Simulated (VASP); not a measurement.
# Gap, carriers and strain in ZnO, part 3 of 3

Wanted: where the band edges of ZnO lie, how heavy the carriers are and how strain moves the gap. The start is a cell from a database of measured crystal structures.

VASP 6.6.1, plane waves and PAW; the level of theory is named at each step.

So far. Step 16 (Bands of the strained cell, strain along x 0.5 %): The run ends at a pressure of 5.23 GPa, with forces up to 0.0023 eV/Å. Step 18 (Bands of the strained cell): The run ends at a pressure of 6.80 GPa, with forces up to 0.0023 eV/Å.

**19. Strained cell, atoms relaxed**

INCAR

```
SYSTEM = ZnO
PREC = Accurate
ENCUT = 520
EDIFF = 1E-06
NELM = 100
ISMEAR = 0
SIGMA = 0.02
LREAL = .FALSE.
ALGO = Normal
GGA = PE
NBANDS = 24
LORBIT = 11
LWAVE = .FALSE.
LCHARG = .FALSE.
KPAR = 4
IBRION = 2
NSW = 30
ISIF = 2
EDIFFG = -0.003
```

POSCAR

```
ZnO
1.0
    3.2493080000      0.0000000000      0.0000000000
   -1.6246540000      2.8280529150      0.0000000000
    0.0000000000      0.0000000000      5.2057090000
Zn O
2 2
Direct
    0.3333330000      0.6666670000      0.4989739082
    0.6666670000      0.3333330000      0.9989739082
    0.6666670000      0.3333330000      0.3800360918
    0.3333330000      0.6666670000      0.8800360918
```

KPOINTS

```
Automatic mesh
0
Gamma
10 10 6
0 0 0
```

The projector-augmented-wave data sets are Zn and O (PBE family, release 64).

On the command line:

```
$ mpirun -np 4 vasp_std
```

The job ended after 46 s (4 MPI ranks of Intel Xeon Platinum 8259CL at 2.50GHz (Skylake/Cascade Lake), shared host; peak memory 1 GiB).

**20. Bands of the strained cell**

Changes to INCAR since step 19:

```diff
@@ -10,3 +10,3 @@
 GGA = PE
-NBANDS = 24
+NBANDS = 32
 LORBIT = 11
@@ -15,5 +15,2 @@
 KPAR = 4
-IBRION = 2
-NSW = 30
 ISIF = 2
-EDIFFG = -0.003
```

POSCAR

```
ZnO
1.0
    3.2493080000      0.0000000000      0.0000000000
   -1.6246540000      2.8280529150      0.0000000000
    0.0000000000      0.0000000000      5.2057090000
Zn O
2 2
Direct
    0.3337477505      0.6674965010      0.4986515916
    0.6662522495      0.3325034990      0.9986515916
    0.6661834138      0.3323658275      0.3803584084
    0.3338165862      0.6676341725      0.8803584084
```

KPOINTS is that of step 19.

KPOINTS_OPT

```
Line mode
16
Line-mode
Reciprocal
  0.00000000   0.00000000   0.00000000 GAMMA
 -0.66501245   0.33250622   0.00000000 X

 -0.66501245   0.33250622   0.00000000 X
 -0.50000000   0.00000000   0.00000000 S

 -0.50000000   0.00000000   0.00000000 S
 -0.50000000   0.00000000   0.50000000 R

 -0.50000000   0.00000000   0.50000000 R
 -0.66501245   0.33250622   0.50000000 A

 -0.66501245   0.33250622   0.50000000 A
  0.00000000   0.00000000   0.50000000 Z

  0.00000000   0.00000000   0.50000000 Z
  0.00000000   0.00000000   0.00000000 GAMMA

  0.00000000   0.00000000   0.00000000 GAMMA
  0.00000000  -0.50000000   0.00000000 Y

  0.00000000  -0.50000000   0.00000000 Y
 -0.33498755  -0.33250622   0.00000000 X1

 -0.33498755  -0.33250622   0.00000000 X1
 -0.33498755  -0.33250622   0.50000000 A1

 -0.33498755  -0.33250622   0.50000000 A1
  0.00000000  -0.50000000   0.50000000 T

  0.00000000  -0.50000000   0.50000000 T
  0.00000000  -0.50000000   0.00000000 Y

  0.00000000   0.00000000   0.50000000 Z
  0.00000000  -0.50000000   0.50000000 T
```

On the command line:

```
$ mpirun -np 4 vasp_std
```

Elapsed: 52 s, on 4 MPI ranks; peak memory 1.4 GiB; 3.4 min of CPU time.

The run ends at a pressure of 5.23 GPa, with forces up to 0.0023 eV/Å.

**21. Strained cell, atoms relaxed**

Changes to INCAR since step 20:

```diff
@@ -10,3 +10,3 @@
 GGA = PE
-NBANDS = 32
+NBANDS = 24
 LORBIT = 11
@@ -15,2 +15,5 @@
 KPAR = 4
+IBRION = 2
+NSW = 30
 ISIF = 2
+EDIFFG = -0.003
```

POSCAR

```
ZnO
1.0
    3.2493080000      0.0000000000      0.0000000000
   -1.6246540000      2.8139830000      0.0000000000
    0.0000000000      0.0000000000      5.1796804550
Zn O
2 2
Direct
    0.3333330000      0.6666670000      0.4989739082
    0.6666670000      0.3333330000      0.9989739082
    0.6666670000      0.3333330000      0.3800360918
    0.3333330000      0.6666670000      0.8800360918
```

KPOINTS is that of step 20.

On the command line:

```
$ mpirun -np 4 vasp_std
```

Elapsed: 19 s, on 4 MPI ranks; peak memory 0.75 GiB; 75 s of CPU time.

**22. Bands of the strained cell**

Changes to INCAR since step 21:

```diff
@@ -10,3 +10,3 @@
 GGA = PE
-NBANDS = 24
+NBANDS = 32
 LORBIT = 11
@@ -15,5 +15,2 @@
 KPAR = 4
-IBRION = 2
-NSW = 30
 ISIF = 2
-EDIFFG = -0.003
```

POSCAR

```
ZnO
1.0
    3.2493080000      0.0000000000      0.0000000000
   -1.6246540000      2.8139830000      0.0000000000
    0.0000000000      0.0000000000      5.1796804550
Zn O
2 2
Direct
    0.3333330000      0.6666670000      0.4982722587
    0.6666670000      0.3333330000      0.9982722587
    0.6666670000      0.3333330000      0.3807377413
    0.3333330000      0.6666670000      0.8807377413
```

KPOINTS is that of step 21.

KPOINTS_OPT

```
Line mode
16
Line-mode
Reciprocal
  0.00000000   0.00000000   0.00000000 GAMMA
  0.50000000   0.00000000   0.00000000 M

  0.50000000   0.00000000   0.00000000 M
  0.33333333   0.33333333   0.00000000 K

  0.33333333   0.33333333   0.00000000 K
  0.00000000   0.00000000   0.00000000 GAMMA

  0.00000000   0.00000000   0.00000000 GAMMA
  0.00000000   0.00000000   0.50000000 A

  0.00000000   0.00000000   0.50000000 A
  0.50000000   0.00000000   0.50000000 L

  0.50000000   0.00000000   0.50000000 L
  0.33333333   0.33333333   0.50000000 H

  0.33333333   0.33333333   0.50000000 H
  0.00000000   0.00000000   0.50000000 A

  0.50000000   0.00000000   0.50000000 L
  0.50000000   0.00000000   0.00000000 M

  0.33333333   0.33333333   0.00000000 K
  0.33333333   0.33333333   0.50000000 H
```

On the command line:

```
$ mpirun -np 4 vasp_std
```

Elapsed: 30 s, on 4 MPI ranks; peak memory 1 GiB; 1.9 min of CPU time.

The run ends at a pressure of 6.78 GPa, with forces up to 3.0e-4 eV/Å.

**23. Strained cell, atoms relaxed**

Changes to INCAR since step 22:

```diff
@@ -10,3 +10,3 @@
 GGA = PE
-NBANDS = 32
+NBANDS = 24
 LORBIT = 11
@@ -15,2 +15,5 @@
 KPAR = 4
+IBRION = 2
+NSW = 30
 ISIF = 2
+EDIFFG = -0.003
```

POSCAR

```
ZnO
1.0
    3.2493080000      0.0000000000      0.0000000000
   -1.6246540000      2.8139830000      0.0000000000
    0.0000000000      0.0000000000      5.2317375450
Zn O
2 2
Direct
    0.3333330000      0.6666670000      0.4989739082
    0.6666670000      0.3333330000      0.9989739082
    0.6666670000      0.3333330000      0.3800360918
    0.3333330000      0.6666670000      0.8800360918
```

KPOINTS is that of step 22.

On the command line:

```
$ mpirun -np 4 vasp_std
```

The job ended after 20 s (4 MPI ranks; peak memory 0.75 GiB).

**24. Bands of the strained cell**

Changes to INCAR since step 23:

```diff
@@ -10,3 +10,3 @@
 GGA = PE
-NBANDS = 24
+NBANDS = 32
 LORBIT = 11
@@ -15,5 +15,2 @@
 KPAR = 4
-IBRION = 2
-NSW = 30
 ISIF = 2
-EDIFFG = -0.003
```

POSCAR

```
ZnO
1.0
    3.2493080000      0.0000000000      0.0000000000
   -1.6246540000      2.8139830000      0.0000000000
    0.0000000000      0.0000000000      5.2317375450
Zn O
2 2
Direct
    0.3333330000      0.6666670000      0.4996806844
    0.6666670000      0.3333330000      0.9996806844
    0.6666670000      0.3333330000      0.3793293156
    0.3333330000      0.6666670000      0.8793293156
```

KPOINTS is that of step 23.

KPOINTS_OPT is that of step 22.

On the command line:

```
$ mpirun -np 4 vasp_std
```

The job ended after 30 s (4 MPI ranks; peak memory 0.96 GiB).

The run ends at a pressure of 5.25 GPa, with forces up to 4.9e-4 eV/Å.

**25. Deformation of the gap**

This step: gap under strain, PBE; plane waves and PAW (VASP 6.6.1).

The slopes are differences of the gaps above.

No new run; the numbers come from the runs before.

Linear strain along the axis, or along all three; slopes differ where strain splits an edge or moves it to another point. Gap under strain:

```
     strain  gap at -0.5 % (eV)  gap unstrained (eV)  gap at +0.5 % (eV)  slope under compression (eV per unit strain)  slope under tension (eV per unit strain)
hydrostatic               0.809               0.7872              0.7653                                         -4.36                                     -4.38
    along x              0.7855               0.7872               0.777                                          0.34                                     -2.04
    along y              0.7856               0.7872              0.7769                                          0.32                                     -2.06
    along z              0.8006               0.7872              0.7738                                         -2.68                                     -2.68
```

**26. Orbitals for bands with HSE06**

This step: PBE; plane waves and PAW (Zn, O) (VASP 6.6.1).

The hybrid starts from PBE orbitals, which saves many expensive cycles.

INCAR

```
SYSTEM = ZnO
PREC = Accurate
ENCUT = 520
EDIFF = 1E-05
NELM = 100
ISMEAR = 0
SIGMA = 0.02
LREAL = .FALSE.
ALGO = Normal
GGA = PE
NBANDS = 24
LORBIT = 11
LWAVE = .TRUE.
LCHARG = .FALSE.
KPAR = 4
```

POSCAR

```
ZnO
1.0
    3.2493080000      0.0000000000      0.0000000000
   -1.6246540000      2.8139830000      0.0000000000
    0.0000000000      0.0000000000      5.2057090000
Zn O
2 2
Direct
    0.3333330000      0.6666670000      0.4989739082
    0.6666670000      0.3333330000      0.9989739082
    0.6666670000      0.3333330000      0.3800360918
    0.3333330000      0.6666670000      0.8800360918
```

KPOINTS

```
Automatic mesh
0
Gamma
6 6 4
0 0 0
```

On the command line:

```
$ mpirun -np 4 vasp_std
```

The job ended after 5.4 s (4 MPI ranks; peak memory 0.64 GiB; 20 s of CPU time).

A gap read on the k-mesh alone can miss the band edges.

This step gave:

- SCF cycles: 13
- bands: 24
- irreducible k-points: 21
- free energy (TOTEN): -17.82 eV
- Fermi energy: 1.358 eV
- pressure: 5.605 GPa
- gap on the k-mesh: 0.7850 eV
- least direct gap on the k-mesh: 0.7850 eV

At this level the gap is 0.78 eV on the k-mesh of the self-consistent run, which can miss the band edges.

**27. Bands with HSE06**

This step: HSE06; plane waves and PAW (Zn, O) (VASP 6.6.1).

A quarter of screened exact exchange corrects much of the semilocal gap error; its cost forces a coarser mesh.

INCAR

```
SYSTEM = ZnO
PREC = Accurate
ENCUT = 520
EDIFF = 1E-06
NELM = 100
ISMEAR = 0
SIGMA = 0.02
LREAL = .FALSE.
ALGO = Normal
LHFCALC = .TRUE.
AEXX = 0.25
GGA = PE
HFSCREEN = 0.2
LASPH = .TRUE.
NBANDS = 24
PRECFOCK = Fast
LORBIT = 11
LWAVE = .FALSE.
LCHARG = .FALSE.
KPAR = 4
ISIF = 2
```

POSCAR is that of step 26.

KPOINTS is that of step 26.

Changes to KPOINTS_OPT since step 24:

```diff
@@ -1,3 +1,3 @@
 Line mode
-16
+8
 Line-mode
```

The run starts from files that an earlier step left in the folder.

On the command line:

```
$ mpirun -np 4 vasp_std
```

It took 51 min on 4 MPI ranks; peak memory 1.4 GiB; 3.4 h of CPU time.

The PAW data sets were made with PBE, which is usual practice but a small mismatch for other functionals.

Numbers from this step:

- SCF cycles: 10
- free energy (TOTEN): -22.76 eV
- Fermi energy: 0.115 eV
- pressure: 1.651 GPa
- least gap on mesh and path: 2.497 eV
- least direct gap on mesh and path: 2.498 eV

Electronic bands along the path, in eV, zero at the valence-band top; v1 is the highest filled band, c1 the lowest empty one:

```
    point     v4     v3     v2     v1    c1    c2     c3
        Γ  -0.85  -0.07   0.00   0.00  2.50  7.20  10.35
        M  -3.05  -2.40  -1.39  -0.89  7.80  8.69   9.45
        K  -3.91  -2.09  -2.09  -1.88  9.45  9.92   9.92
        Γ  -0.85  -0.07   0.00   0.00  2.50  7.20  10.35
        A  -0.42  -0.42  -0.42  -0.42  5.26  5.26  12.22
        L  -1.62  -1.62  -1.44  -1.44  7.55  7.55  10.71
        H  -2.96  -2.96  -1.28  -1.28  9.89  9.89  10.05
        A  -0.42  -0.42  -0.42  -0.42  5.26  5.26  12.22
jump to L  -1.62  -1.62  -1.44  -1.44  7.55  7.55  10.71
        M  -3.05  -2.40  -1.39  -0.89  7.80  8.69   9.45
jump to K  -3.91  -2.09  -2.09  -1.88  9.45  9.92   9.92
        H  -2.96  -2.96  -1.28  -1.28  9.89  9.89  10.05
```

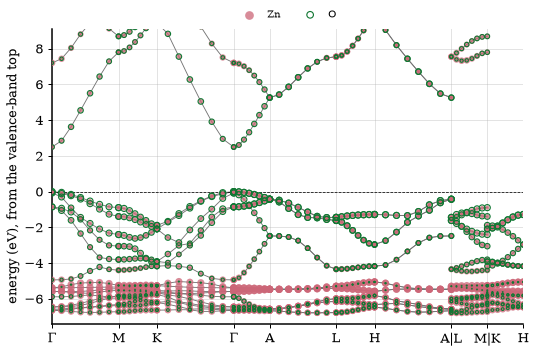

Electronic bands along the path; dots are coloured as in the legend, and their area grows with the weight.

**28. What came out**

| Item | Value |
| --- | --- |
| gap, PBE | 0.787 eV |
| gap with spin-orbit coupling | 0.770 eV |
| gap, HSE06 without spin-orbit coupling | 2.50 eV |
| electron masses, over edge bands and x, y, z, with spin-orbit coupling | 0.15 to 0.15 electron masses |
| hole masses, over edge bands and x, y, z, with spin-orbit coupling | 0.23 to 2.9 electron masses |
| mean electronic dielectric constant | 5.18 |

In this P6_3mc structure, which need not be the stable phase, the PBE gap is 0.79 eV and direct. Spin-orbit coupling changes the gap by -0.02 eV. HSE06, on a coarser mesh, gives 2.50 eV, 1.71 eV more. The two step lengths give masses within 68 % of each other, so some bands are far from parabolic or cross near the edge, and a single mass describes them poorly. The strain series leaves spin-orbit coupling out, which changes how the degenerate top splits under uniaxial strain, so those slopes would differ with it. Stretching all axes by 0.5 % moves the gap by -22 meV. Where a small direct gap sets a mass, a semilocal functional that makes the gap too small makes the mass too light; phonons, excitons and temperature are left out.

Comparison with the measured values:

| quantity | measured | PBE | PBE, spin-orbit coupling | HSE06 |
| --- | --- | --- | --- | --- |
| band gap (direct gap) (eV) | 3.4 | 0.79 (-2.61 eV) | 0.77 (-2.63 eV) | 2.50 (-0.90 eV) |

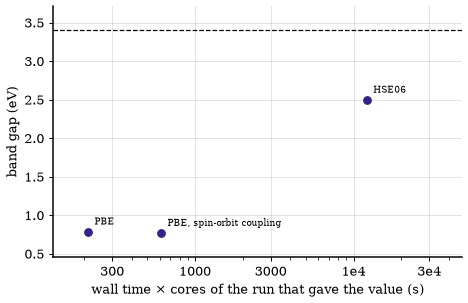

The band gap by level, against the cost of each run; the dashed line is the measured value.

Measured values from arxiv:0805.4641 (2008).

Verdict: For the band gap, of the levels listed nearest comes HSE06 (-0.90 eV, a clear miss) and farthest PBE, spin-orbit coupling (-2.63 eV, a clear miss). Zero-point and thermal motion shift the measured gap.

**Going back: too coarse a k mesh for the dielectric tensor**

The run discussed here is shown in an earlier part, not in this one.

The dielectric tensor of the phonon run of ZnO at PBE comes from a 14×14×8 mesh. It converges far more slowly with the k mesh than the energy does, because the transitions with the least energy weigh most and often lie in a small part of the zone. VASP doesn't warn of that, so only denser meshes can show it.

The rerun has a denser mesh (without the modes, to save time). Changes to INCAR:

```diff
-KPAR = 4
+KPAR = 1
-IBRION = 8
```

KPOINTS:

```
Automatic mesh
0
Gamma
28 28 16
0 0 0
```

VASP rounds the bands to 32 for these ranks. The runs of the test:

| run | k mesh | ε∞ xx | ε∞ zz | wall time |
| --- | --- | --- | --- | --- |
| first run | 14×14×8 | 5.181 | 5.178 | 17 min |
| the same again | 14×14×8 | 5.181 | 5.178 | 13 min |
| test | 21×21×12 | 5.069 | 5.098 | 6 min |
| rerun | 28×28×16 | 5.057 | 5.090 | 21 min |

The last step of the series changes these results by at most 0.013 in ε∞, which is about how well the rerun is converged in this setting. The first run was on 4 MPI ranks of Intel Xeon Platinum 8259CL at 2.50GHz (Skylake/Cascade Lake), shared host. The new runs used another build of VASP 6.6.1, on 16 MPI ranks of AMD EPYC (Zen 4) in a virtual machine, shared host.

ε∞ xx goes from 5.181 to 5.057 (-2.4 %). These values supersede the first ones. Other numbers and conclusions above still rest on the first settings, and may be off too.

[Lines on the potential files, build, host, timing and source positions are cut from VASP's logs without a mark.]

[Logs are printed without paths, hosts, clocks, repeated set-up lines and the standing remarks that a program may print on its own settings, such as how far it seeks lower states.]

[Hosts, paths, dates, database ids (printed as entryN), source tags and the programs' standing remarks are cut or masked in the printed files.]

[In band tables of VASP the shares of atoms and orbitals are scaled to a sum of 1 inside the atoms' spheres.]
